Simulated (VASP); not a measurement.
**Run report: ZnO, geometry relaxation (part 3 of 4)**

Continued. System: ZnO (4 atoms in the cell). Method: Kohn-Sham DFT of a periodic cell, LDA, VASP PAW LDA potentials, recommended, no spin polarisation (VASP 6.6.1); cutoff 350 eV, 6×6×4 k-mesh, Gaussian smearing of 0.02 eV. The structure derives from an entry of the Crystallography Open Database.

Geometry of the input (Å; fractional positions):
```
3.2493  0.0000  0.0000
-1.6247  2.8140  0.0000
0.0000  0.0000  5.2057
Zn 0.3333  0.6667  0.5000
Zn 0.6667  0.3333  0.0000
O  0.6667  0.3333  0.3790
O  0.3333  0.6667  0.8790
```

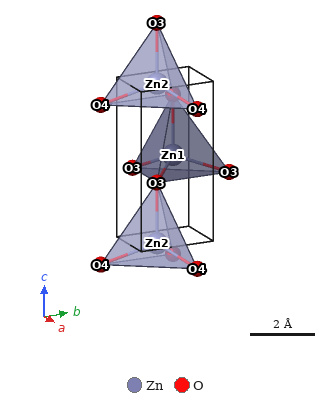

Figure 1. The geometry at step 9, counting from 0 (polyhedral view of the cell of the calculation, seen slightly off an axis; polyhedra are completed across the faces of the cell; atoms are numbered from 1 in the order of the input).

### Parts of OUTCAR, continued
```
  FORCE on cell =-STRESS in cart. coord.  units (eV):
  Direction    XX          YY          ZZ          XY          YZ          ZX
  --------------------------------------------------------------------------------------
  -------------------------------------------------------------------------------------
  Total       -0.0071182     -0.0071182      0.0086337      0.0000000      0.0000000      0.0000000
  in kB       -0.2625600     -0.2625600      0.3184622      0.0000000      0.0000000      0.0000000
  external PRESSURE =      -0.0688859 kB  Pullay stress =       0.0000000 kB

 VOLUME and BASIS-vectors are now :
 -----------------------------------------------------------------------------
  energy-cutoff  :      350.00
  volume of cell :       43.44
      direct lattice vectors                 reciprocal lattice vectors
     3.146100246  0.000000000 -0.000000000     0.317853826  0.183512992 -0.000000000
    -1.573050123  2.724602733 -0.000000000    -0.000000000  0.367025984 -0.000000000
     0.000000000  0.000000000  5.067270617     0.000000000  0.000000000  0.197344897

 POSITION                                       TOTAL-FORCE (eV/Angst)
 -----------------------------------------------------------------------------------
     -0.00000      1.81640      2.53287        -0.000000     -0.000000     -0.001556
      1.57305      0.90820      5.06651         0.000000      0.000000     -0.001556
      1.57305      0.90820      1.92131        -0.000000      0.000000      0.001556
     -0.00000      1.81640      4.45495         0.000000     -0.000000      0.001556
 -----------------------------------------------------------------------------------
    total drift:                                0.000003     -0.000003     -0.000466

  FREE ENERGIE OF THE ION-ELECTRON SYSTEM (eV)
  ---------------------------------------------------
  free  energy   TOTEN  =       -21.4637754130 eV

  energy  without entropy=      -21.4637754130  energy(sigma->0) =      -21.46377541

--------------------------------------- Ionic step       21  -------------------------------------------

 number of electron      36.0000025 magnetization

------------------------ aborting loop because EDIFF is reached ----------------------------------------

  FORCE on cell =-STRESS in cart. coord.  units (eV):
  Direction    XX          YY          ZZ          XY          YZ          ZX
  --------------------------------------------------------------------------------------
  -------------------------------------------------------------------------------------
  Total       -0.0080551     -0.0080551      0.0062702      0.0000000     -0.0000000      0.0000000
  in kB       -0.2971155     -0.2971155      0.2312801      0.0000000     -0.0000000      0.0000000
  external PRESSURE =      -0.1209836 kB  Pullay stress =       0.0000000 kB

 VOLUME and BASIS-vectors are now :
 -----------------------------------------------------------------------------
  energy-cutoff  :      350.00
  volume of cell :       43.44
      direct lattice vectors                 reciprocal lattice vectors
     3.146111298  0.000000000 -0.000000000     0.317852709  0.183512347 -0.000000000
    -1.573055649  2.724612305 -0.000000000    -0.000000000  0.367024695 -0.000000000
     0.000000000  0.000000000  5.067282832     0.000000000  0.000000000  0.197344422

 POSITION                                       TOTAL-FORCE (eV/Angst)
 -----------------------------------------------------------------------------------
     -0.00000      1.81641      2.53287        -0.000000     -0.000000     -0.001084
      1.57306      0.90820      5.06651         0.000000     -0.000000     -0.001084
      1.57306      0.90820      1.92132        -0.000000      0.000000      0.001084
     -0.00000      1.81641      4.45497         0.000000     -0.000000      0.001084
 -----------------------------------------------------------------------------------
    total drift:                                0.000003     -0.000003     -0.000798

  FREE ENERGIE OF THE ION-ELECTRON SYSTEM (eV)
  ---------------------------------------------------
  free  energy   TOTEN  =       -21.4637754315 eV

  energy  without entropy=      -21.4637754315  energy(sigma->0) =      -21.46377543

--------------------------------------- Ionic step       22  -------------------------------------------

 number of electron      36.0000025 magnetization

 Free energy of the ion-electron system (eV)
  ---------------------------------------------------
  ext. energy  EPLUGINS =         0.00000000
  ---------------------------------------------------
  free energy    TOTEN  =       -21.46377588 eV

  energy without entropy =      -21.46377588  energy(sigma->0) =      -21.46377588

 E-fermi :   1.8669     XC(G=0): -11.9562

 val. band max:        1.7820760840   @ k =   0.0000   0.0000   0.0000
 cond. band min:       2.6493209118   @ k =   0.0000   0.0000   0.0000
 fundamental gap:      0.8672448278
 Fermi energy:         1.8668918231

 k-point     1 :       0.0000    0.0000    0.0000
  band No.  band energies     occupation
      1     -16.8480      2.00000
      2     -15.9294      2.00000
      3      -4.7087      2.00000
      4      -4.4987      2.00000
      5      -4.4987      2.00000
      6      -4.4402      2.00000
      7      -4.2772      2.00000
      8      -4.2772      2.00000
      9      -3.0283      2.00000
     10      -3.0283      2.00000
     11      -2.7640      2.00000
     12      -2.7640      2.00000
     13      -2.4397      2.00000
     14       0.8593      2.00000
     15       0.8593      2.00000
     16       1.6550      2.00000
     17       1.7821      2.00000
     18       1.7821      2.00000
     19       2.6493      0.00000
     20       7.2118      0.00000
     21      10.1608      0.00000
     22      14.9305      0.00000

 k-point     2 :       0.1667    0.0000    0.0000
  band No.  band energies     occupation
      1     -16.6640      2.00000
      2     -15.8495      2.00000
      3      -4.7196      2.00000
      4      -4.4529      2.00000
      5      -4.4051      2.00000
      6      -4.3714      2.00000
      7      -4.2494      2.00000
      8      -4.1380      2.00000
      9      -3.1079      2.00000
     10      -3.0311      2.00000
     11      -2.7484      2.00000
     12      -2.6778      2.00000
     13      -2.4583      2.00000
     14      -0.1232      2.00000
     15       0.4611      2.00000
     16       0.6465      2.00000
     17       1.4499      2.00000
     18       1.5554      2.00000
     19       4.1421      0.00000
     20       8.3091      0.00000
     21      10.0915      0.00000
     22      12.7658      0.00000

 k-point     3 :       0.3333    0.0000    0.0000
  band No.  band energies     occupation
      1     -16.2440      2.00000
      2     -15.7143      2.00000
      3      -4.9485      2.00000
      4      -4.5302      2.00000
      5      -4.2514      2.00000
      6      -4.0762      2.00000
      7      -3.7935      2.00000
      8      -3.7610      2.00000
      9      -3.1714      2.00000
     10      -2.9366      2.00000
     11      -2.7216      2.00000
     12      -2.6677      2.00000
     13      -2.2725      2.00000
     14      -1.6768      2.00000
     15      -0.6263      2.00000
     16      -0.3598      2.00000
     17       0.8235      2.00000
     18       1.0737      2.00000
     19       6.2097      0.00000
     20       9.5181      0.00000
     21       9.7650      0.00000
     22      10.8578      0.00000

 k-point     4 :       0.5000    0.0000    0.0000
  band No.  band energies     occupation
      1     -15.9771      2.00000
      2     -15.6928      2.00000
      3      -4.8541      2.00000
      4      -4.7375      2.00000
      5      -4.2023      2.00000
      6      -3.8713      2.00000
      7      -3.7378      2.00000
      8      -3.5724      2.00000
      9      -3.0016      2.00000
     10      -2.8124      2.00000
     11      -2.7019      2.00000
     12      -2.6119      2.00000
     13      -2.1548      2.00000
     14      -2.1112      2.00000
     15      -1.3714      2.00000
     16      -0.8304      2.00000
     17       0.3081      2.00000
     18       0.7993      2.00000
     19       7.8512      0.00000
     20       8.5972      0.00000
     21       9.3106      0.00000
     22      10.7649      0.00000

 k-point     5 :       0.1667    0.1667    0.0000
  band No.  band energies     occupation
      1     -16.3607      2.00000
      2     -15.7432      2.00000
      3      -4.8046      2.00000
      4      -4.5546      2.00000
      5      -4.2452      2.00000
      6      -4.2142      2.00000
      7      -3.9219      2.00000
      8      -3.8740      2.00000
      9      -3.1767      2.00000
     10      -3.0101      2.00000
     11      -2.7319      2.00000
     12      -2.6355      2.00000
     13      -2.3174      2.00000
     14      -1.0530      2.00000
     15      -0.6748      2.00000
     16      -0.1114      2.00000
     17       1.0266      2.00000
     18       1.0482      2.00000
     19       5.7710      0.00000
     20       9.5027      0.00000
     21      10.1991      0.00000
     22      11.3381      0.00000

 [... the levels of 15 k-points are left out ...]

 k-point    21 :       0.3333    0.3333    0.5000
  band No.  band energies     occupation
      1     -15.7530      2.00000
      2     -15.7530      2.00000
      3      -4.6461      2.00000
      4      -4.6461      2.00000
      5      -4.3499      2.00000
      6      -4.3499      2.00000
      7      -3.6311      2.00000
      8      -3.6311      2.00000
      9      -3.0330      2.00000
     10      -3.0330      2.00000
     11      -2.3625      2.00000
     12      -2.3625      2.00000
     13      -2.1994      2.00000
     14      -2.1994      2.00000
     15      -1.2566      2.00000
     16      -1.2566      2.00000
     17       0.3270      2.00000
     18       0.3270      2.00000
     19       9.7615      0.00000
     20       9.7615      0.00000
     21      10.0431      0.00000
     22      10.0431      0.00000

------------------------ aborting loop because EDIFF is reached ----------------------------------------

  FORCE on cell =-STRESS in cart. coord.  units (eV):
  Direction    XX          YY          ZZ          XY          YZ          ZX
  --------------------------------------------------------------------------------------
  -------------------------------------------------------------------------------------
  Total        0.0007710      0.0007710      0.0016114      0.0000000     -0.0000000      0.0000000
  in kB        0.0284420      0.0284420      0.0594426      0.0000000     -0.0000000      0.0000000
  external PRESSURE =       0.0387756 kB  Pullay stress =       0.0000000 kB

 VOLUME and BASIS-vectors are now :
 -----------------------------------------------------------------------------
  energy-cutoff  :      350.00
  volume of cell :       43.43
      direct lattice vectors                 reciprocal lattice vectors
     3.145934743  0.000000000 -0.000000000     0.317870548  0.183522646 -0.000000000
    -1.572967371  2.724459404 -0.000000000    -0.000000000  0.367045293 -0.000000000
     0.000000000  0.000000000  5.067520489     0.000000000  0.000000000  0.197335167

 POSITION                                       TOTAL-FORCE (eV/Angst)
 -----------------------------------------------------------------------------------
     -0.00000      1.81631      2.53295         0.000000      0.000000      0.000679
      1.57297      0.90815      5.06671         0.000000      0.000000      0.000679
      1.57297      0.90815      1.92145         0.000000      0.000000     -0.000679
     -0.00000      1.81631      4.45521        -0.000000     -0.000000     -0.000679
 -----------------------------------------------------------------------------------
    total drift:                                0.000003     -0.000003     -0.000100

  FREE ENERGIE OF THE ION-ELECTRON SYSTEM (eV)
  ---------------------------------------------------
  free  energy   TOTEN  =       -21.4637758828 eV

  energy  without entropy=      -21.4637758828  energy(sigma->0) =      -21.46377588

 reached required accuracy - stopping structural energy minimisation
```

### CONTCAR
```
ZnO
   1.00000000000000
     3.1459347429325182    0.0000000000000000   -0.0000000000000000
    -1.5729673714662591    2.7244594035670637   -0.0000000000000000
     0.0000000000000000    0.0000000000000000    5.0675204888341909
  Zn              O
     2     2
Direct
     0.3333333300000021    0.6666666699999979    0.4998398964879992
     0.6666666699999979    0.3333333300000021    0.9998398964879990
     0.6666666699999979    0.3333333300000021    0.3791701035120018
     0.3333333300000021    0.6666666699999979    0.8791701035120020

  0.00000000E+00  0.00000000E+00  0.00000000E+00
  0.00000000E+00  0.00000000E+00  0.00000000E+00
  0.00000000E+00  0.00000000E+00  0.00000000E+00
  0.00000000E+00  0.00000000E+00  0.00000000E+00
```

### Trajectory as extended XYZ (Å, eV, eV/Å), 22 frames, from step=0 to step=21
```
4
Lattice="3.2493 0.0000 0.0000 -1.6247 2.8140 0.0000 0.0000 0.0000 5.2057" Properties=species:S:1:pos:R:3:forces:R:3 step=0 energy=-21.19994
Zn    0.0000    1.8760    2.6029    0.0000   0.0000  -0.0549
Zn    1.6247    0.9380    0.0000    0.0000   0.0000  -0.0549
O     1.6247    0.9380    1.9730    0.0000   0.0000   0.0549
O     0.0000    1.8760    4.5759    0.0000   0.0000   0.0549
4
Lattice="3.0209 0.0000 0.0000 -1.5104 2.6162 -0.0000 0.0000 0.0000 4.8725" Properties=species:S:1:pos:R:3:forces:R:3 step=1 energy=-20.96413
Zn    0.0000    1.7441    2.4338    0.0000   0.0000   0.0805
Zn    1.5104    0.8721    4.8701    0.0000   0.0000   0.0805
O     1.5104    0.8721    1.8492    0.0000   0.0000  -0.0805
O     0.0000    1.7441    4.2855    0.0000   0.0000  -0.0805
4
Lattice="3.1515 0.0000 0.0000 -1.5757 2.7293 -0.0000 0.0000 0.0000 5.0630" Properties=species:S:1:pos:R:3:forces:R:3 step=2 energy=-21.46334
Zn    0.0000    1.8195    2.5305    0.0000   0.0000  -0.0315
Zn    1.5757    0.9098    5.0620    0.0000   0.0000  -0.0315
O     1.5757    0.9098    1.9199    0.0000   0.0000   0.0315
O     0.0000    1.8195    4.4515    0.0000   0.0000   0.0315
4
Lattice="3.1489 0.0000 0.0000 -1.5745 2.7271 -0.0000 0.0000 0.0000 5.0593" Properties=species:S:1:pos:R:3:forces:R:3 step=3 energy=-21.46357
Zn    0.0000    1.8180    2.5286    0.0000   0.0000  -0.0302
Zn    1.5745    0.9090    5.0583    0.0000   0.0000  -0.0302
O     1.5745    0.9090    1.9186    0.0000   0.0000   0.0302
O     0.0000    1.8180    4.4482    0.0000   0.0000   0.0302
4
Lattice="3.1469 0.0000 0.0000 -1.5735 2.7253 -0.0000 0.0000 0.0000 5.0564" Properties=species:S:1:pos:R:3:forces:R:3 step=4 energy=-21.46350
Zn    0.0000    1.8169    2.5271    0.0000   0.0000  -0.0293
Zn    1.5735    0.9084    5.0553    0.0000   0.0000  -0.0293
O     1.5735    0.9084    1.9175    0.0000   0.0000   0.0293
O     0.0000    1.8169    4.4456    0.0000   0.0000   0.0293
4
Lattice="3.1477 -0.0000 0.0000 -1.5739 2.7260 -0.0000 0.0000 -0.0000 5.0707" Properties=species:S:1:pos:R:3:forces:R:3 step=5 energy=-21.46359
Zn    0.0000    1.8173    2.5330    0.0000   0.0000   0.0281
Zn    1.5739    0.9087    5.0683    0.0000   0.0000   0.0281
O     1.5739    0.9087    1.9241    0.0000   0.0000  -0.0281
O     0.0000    1.8173    4.4595    0.0000   0.0000  -0.0281
4
Lattice="3.1474 -0.0000 0.0000 -1.5737 2.7257 -0.0000 0.0000 -0.0000 5.0644" Properties=species:S:1:pos:R:3:forces:R:3 step=6 energy=-21.46375
Zn    0.0000    1.8171    2.5304    0.0000   0.0000   0.0032
Zn    1.5737    0.9086    5.0626    0.0000   0.0000   0.0032
O     1.5737    0.9086    1.9212    0.0000   0.0000  -0.0032
O     0.0000    1.8171    4.4534    0.0000   0.0000  -0.0032
4
Lattice="3.1474 -0.0000 0.0000 -1.5737 2.7257 -0.0000 0.0000 -0.0000 5.0642" Properties=species:S:1:pos:R:3:forces:R:3 step=7 energy=-21.46375
Zn    0.0000    1.8171    2.5304    0.0000   0.0000   0.0026
Zn    1.5737    0.9086    5.0625    0.0000   0.0000   0.0026
O     1.5737    0.9086    1.9211    0.0000   0.0000  -0.0026
O     0.0000    1.8171    4.4532    0.0000   0.0000  -0.0026
4
Lattice="3.1473 -0.0000 0.0000 -1.5737 2.7257 -0.0000 0.0000 0.0000 5.0633" Properties=species:S:1:pos:R:3:forces:R:3 step=8 energy=-21.46375
Zn    0.0000    1.8171    2.5300    0.0000   0.0000  -0.0009
Zn    1.5737    0.9086    5.0616    0.0000   0.0000  -0.0009
O     1.5737    0.9086    1.9207    0.0000   0.0000   0.0009
O     0.0000    1.8171    4.4524    0.0000   0.0000   0.0009
4
Lattice="3.1474 -0.0000 0.0000 -1.5737 2.7257 -0.0000 0.0000 -0.0000 5.0640" Properties=species:S:1:pos:R:3:forces:R:3 step=9 energy=-21.46375
Zn    0.0000    1.8171    2.5303    0.0000   0.0000   0.0019
Zn    1.5737    0.9086    5.0623    0.0000   0.0000   0.0019
O     1.5737    0.9086    1.9211    0.0000   0.0000  -0.0019
O     0.0000    1.8171    4.4531    0.0000   0.0000  -0.0019
4
Lattice="3.1464 0.0000 0.0000 -1.5732 2.7249 0.0000 0.0000 0.0000 5.0649" Properties=species:S:1:pos:R:3:forces:R:3 step=10 energy=-21.46376
Zn    0.0000    1.8166    2.5307    0.0000   0.0000   0.0071
Zn    1.5732    0.9083    5.0632    0.0000   0.0000   0.0071
O     1.5732    0.9083    1.9213    0.0000   0.0000  -0.0071
O     0.0000    1.8166    4.4537    0.0000   0.0000  -0.0071
4
Lattice="3.1467 0.0000 0.0000 -1.5734 2.7251 0.0000 0.0000 0.0000 5.0646" Properties=species:S:1:pos:R:3:forces:R:3 step=11 energy=-21.46376
Zn    0.0000    1.8168    2.5306    0.0000   0.0000   0.0056
Zn    1.5734    0.9084    5.0629    0.0000   0.0000   0.0056
O     1.5734    0.9084    1.9212    0.0000   0.0000  -0.0056
O     0.0000    1.8168    4.4535    0.0000   0.0000  -0.0056
4
Lattice="3.1466 0.0000 0.0000 -1.5733 2.7251 0.0000 0.0000 0.0000 5.0646" Properties=species:S:1:pos:R:3:forces:R:3 step=12 energy=-21.46376
Zn    0.0000    1.8167    2.5306    0.0000   0.0000   0.0059
Zn    1.5733    0.9084    5.0630    0.0000   0.0000   0.0059
O     1.5733    0.9084    1.9212    0.0000   0.0000  -0.0059
O     0.0000    1.8167    4.4536    0.0000   0.0000  -0.0059
4
Lattice="3.1464 0.0000 0.0000 -1.5732 2.7249 -0.0000 0.0000 0.0000 5.0659" Properties=species:S:1:pos:R:3:forces:R:3 step=13 energy=-21.46377
Zn    0.0000    1.8166    2.5315    0.0000   0.0000   0.0056
Zn    1.5732    0.9083    5.0644    0.0000   0.0000   0.0056
O     1.5732    0.9083    1.9215    0.0000   0.0000  -0.0056
O     0.0000    1.8166    4.4544    0.0000   0.0000  -0.0056
4
Lattice="3.1461 0.0000 -0.0000 -1.5731 2.7246 -0.0000 0.0000 0.0000 5.0675" Properties=species:S:1:pos:R:3:forces:R:3 step=14 energy=-21.46377
Zn    0.0000    1.8164    2.5326    0.0000   0.0000   0.0055
Zn    1.5731    0.9082    5.0663    0.0000   0.0000   0.0055
O     1.5731    0.9082    1.9218    0.0000   0.0000  -0.0055
O     0.0000    1.8164    4.4555    0.0000   0.0000  -0.0055
4
Lattice="3.1463 0.0000 -0.0000 -1.5731 2.7248 -0.0000 0.0000 0.0000 5.0674" Properties=species:S:1:pos:R:3:forces:R:3 step=15 energy=-21.46377
Zn    0.0000    1.8165    2.5329    0.0000   0.0000  -0.0014
Zn    1.5731    0.9083    5.0666    0.0000   0.0000  -0.0014
O     1.5731    0.9083    1.9214    0.0000   0.0000   0.0014
O     0.0000    1.8165    4.4551    0.0000   0.0000   0.0014
4
Lattice="3.1462 0.0000 -0.0000 -1.5731 2.7247 -0.0000 0.0000 0.0000 5.0674" Properties=species:S:1:pos:R:3:forces:R:3 step=16 energy=-21.46378
Zn    0.0000    1.8165    2.5328    0.0000   0.0000   0.0009
Zn    1.5731    0.9082    5.0665    0.0000   0.0000   0.0009
O     1.5731    0.9082    1.9215    0.0000   0.0000  -0.0009
O     0.0000    1.8165    4.4552    0.0000   0.0000  -0.0009
4
Lattice="3.1459 -0.0000 -0.0000 -1.5730 2.7245 -0.0000 0.0000 0.0000 5.0671" Properties=species:S:1:pos:R:3:forces:R:3 step=17 energy=-21.46377
Zn    0.0000    1.8163    2.5329    0.0000   0.0000  -0.0040
Zn    1.5730    0.9082    5.0665    0.0000   0.0000  -0.0040
O     1.5730    0.9082    1.9211    0.0000   0.0000   0.0040
O     0.0000    1.8163    4.4546    0.0000   0.0000   0.0040
```

(Continued in part 4 of 4.)

Run time: the LDA cell relaxation behind this (4 atoms in its input) took 35 s on 4 MPI ranks of AMD EPYC 7R13 (Zen 3). Launch command: `mpirun -np 4 vasp_std > vasp.out`. The host was shared with other jobs.

Follow-up:

There is a fault in the input of the VASP run above. ENCUT = 350 eV lies below the default cutoff (ENMAX) of the O potential. An incomplete basis shows most in the stress, where it acts as a false pressure (Pulay stress), and so also in a relaxed cell. The usual choice for stresses is about 1.3 times the largest ENMAX.

The run was repeated with this line in the INCAR, and nothing else changed:

```
ENCUT = 520
```

|  | first run | second run |
| --- | --- | --- |
| relaxed volume per atom (Å³) | 10.86 | 11.42 |
| relaxed length of the first cell vector (Å) | 3.146 | 3.196 |
| relaxed length of the third cell vector (Å) | 5.068 | 5.164 |
| gap on the k mesh (eV) | 0.87 | 0.80 |

With the change the relaxed volume per atom grows by 0.56 Å³ (5.2 %) and the gap falls by 0.07 eV. As far as this setting goes, the second run's values are the better ones. The other settings and the input cell are as before, and weren't tested.

Both runs used VASP 6.6.1, the later one in a build with local bug fixes that don't change this comparison. The second took 78 s on one core of an Intel Xeon 6975P-C, on a shared host.
